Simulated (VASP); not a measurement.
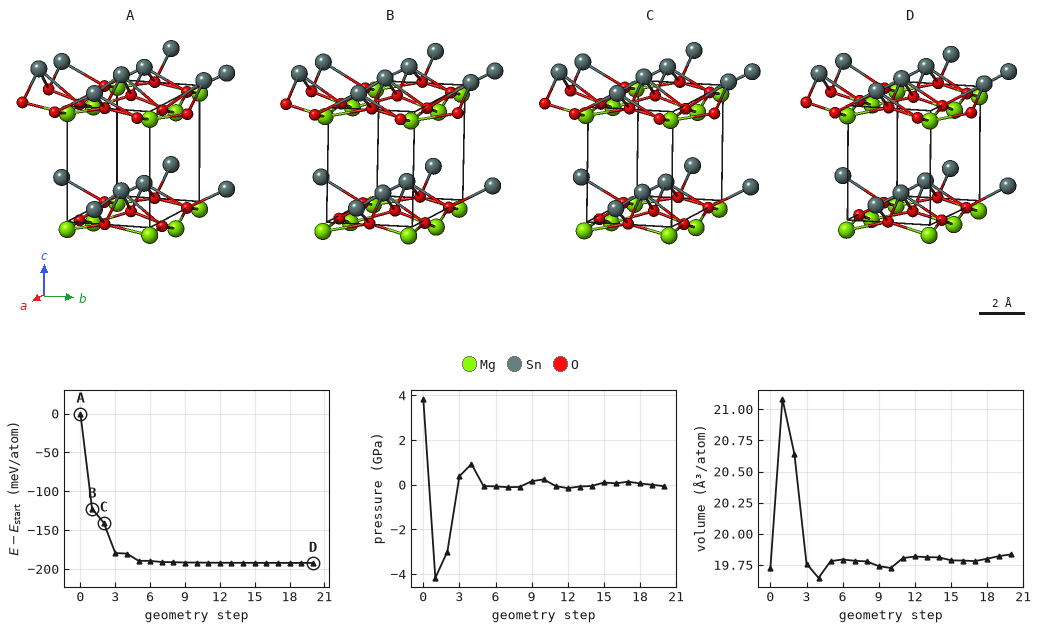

Frames of a relaxation of a crystal of MgSnO₂ (a generated structure, set up in P1), marked on the history of the run. A ball-and-stick model of the cell of the calculation, seen slightly off an axis.

The run lets cell and atoms move.

The calculation used VASP 6.6.1, Kohn-Sham DFT of a periodic cell, PBE, VASP PAW PBE potentials, recommended.

Input
```
SYSTEM = MgSnO2
  ALGO = Fast
  EDIFF = 1E-5
  EDIFFG = -0.03
  ENCUT = 520
  GGA = PE
  IBRION = 2
  ISIF = 3
  ISMEAR = 0
  ISYM = 0
  KPAR = 2
  LASPH = .True.
  LCHARG = .False.
  LREAL = Auto
  LWAVE = .False.
  NELM = 80
  NSW = 110
  PREC = Normal
  SIGMA = 0.05
```

Command:
```bash
cat potpaw_PBE.64/Mg/POTCAR potpaw_PBE.64/Sn_d/POTCAR potpaw_PBE.64/O/POTCAR > POTCAR
mpirun -np 2 vasp_std > vasp.out
```

Describe the path.

Answer. After 20 geometry steps the energy has fallen by 192 meV per atom. The largest force component goes from 3.6 to 0.025 eV/Å. The pressure goes from 3.86 to −0.06 GPa. The largest moves relative to the cell, 0.19 Å, are those of Mg and Sn and O atoms. Largest moves by element: O 0.19 Å, Sn 0.19 Å, Mg 0.19 Å. The drawn cell changes as follows: a 7.721 → 7.839 Å (+1.5 %), b 3.866 → 3.877 Å (+0.3 %), c 5.288 → 5.224 Å (−1.2 %), α 91.4° → 90.3°, β 90.2° → 88.7°, γ 90.7° → 90.0°; the volume changes by +0.6 %. Among the contacts that change: Mg–O 2.262 → 1.998 Å, O–Sn 2.464 → 2.240 Å, Mg–O 1.794 → 2.008 Å, Mg–O 1.815 → 1.998 Å. Among the angles between lasting bonds that change: Sn–O–Sn 105.3° → 119.9°, O–Sn–O 105.3° → 119.9°, O–Sn–O 64.3° → 76.3°. The space group stays P1 (No. 1). From step 0 to 1: Mg and O atoms move most (0.19 Å), volume +6.9 %, energy −122 meV per atom. From step 1 to 2: Mg and O atoms move most (0.06 Å), volume −2.1 %, energy −18.0 meV per atom. From step 2 to 20: Mg and Sn and O atoms move most (0.12 Å), volume −3.9 %, energy −51.9 meV per atom.

```tsv
step	E − E(0), meV/atom	largest force component, eV/Å	pressure, GPa	volume, Å³/atom
0	0.00	3.6166	3.86	19.723
1	-122.30	1.4061	-4.17	21.085
2	-140.28	1.6671	-2.99	20.638
3	-179.44	0.7534	0.39	19.761
4	-180.07	0.7791	0.93	19.647
5	-189.37	0.2747	-0.06	19.781
6	-189.46	0.2840	-0.07	19.795
7	-190.97	0.1147	-0.11	19.784
8	-191.18	0.1482	-0.09	19.779
9	-191.60	0.0656	0.16	19.741
10	-191.65	0.0693	0.24	19.726
11	-191.85	0.0467	-0.06	19.806
12	-191.85	0.0483	-0.15	19.819
13	-191.95	0.0577	-0.08	19.813
14	-191.96	0.0633	-0.05	19.812
15	-192.02	0.0416	0.10	19.788
16	-192.02	0.0406	0.06	19.786
17	-192.02	0.0400	0.14	19.782
18	-192.06	0.0306	0.06	19.801
19	-192.08	0.0386	0.00	19.822
20	-192.13	0.0252	-0.06	19.836
```

Limits of the set-up: layers or molecules are held without a dispersion correction, so any spacing between them is unreliable.

Time and hardware: the PBE cell relaxation behind this (8 atoms in its input) took 12 min (wall time) on 2 MPI ranks of Intel Xeon Platinum 8259CL (Skylake/Cascade Lake). The host was shared with other jobs.

Checking the settings:

The output of the VASP run above holds a warning:

```
You have a (more or less) 'small supercell' and for smaller cells
it is recommended to use the reciprocal-space projection scheme!
The real-space optimization is not efficient for small cells and it
is also less accurate ...
Therefore, set LREAL=.FALSE. in the INCAR file.
```

LREAL = Auto evaluates the projectors on a real-space grid. That approximation is meant to save time in large cells, and LREAL = .FALSE. avoids its error.

So the calculation was run again with this line in the INCAR, and nothing else changed:

```
LREAL = .FALSE.
```

The warning no longer appears.

|  | first run | second run |
| --- | --- | --- |
| energy per atom, σ → 0 (eV) | -5.5853 | -5.6602 |
| relaxed volume per atom (Å³) | 19.84 | 17.39 |
| gap on the k mesh (eV) | 1.70 | 1.87 |

The two relaxations end in noticeably different cells, so the difference may come largely from reaching another minimum, and not from the setting alone. The second run's values belong to that other cell.

Both runs used VASP 6.6.1, the later one in a build with local bug fixes that don't change this comparison. The second took 49 min on one core of an Intel Xeon 6975P-C, on a shared host.
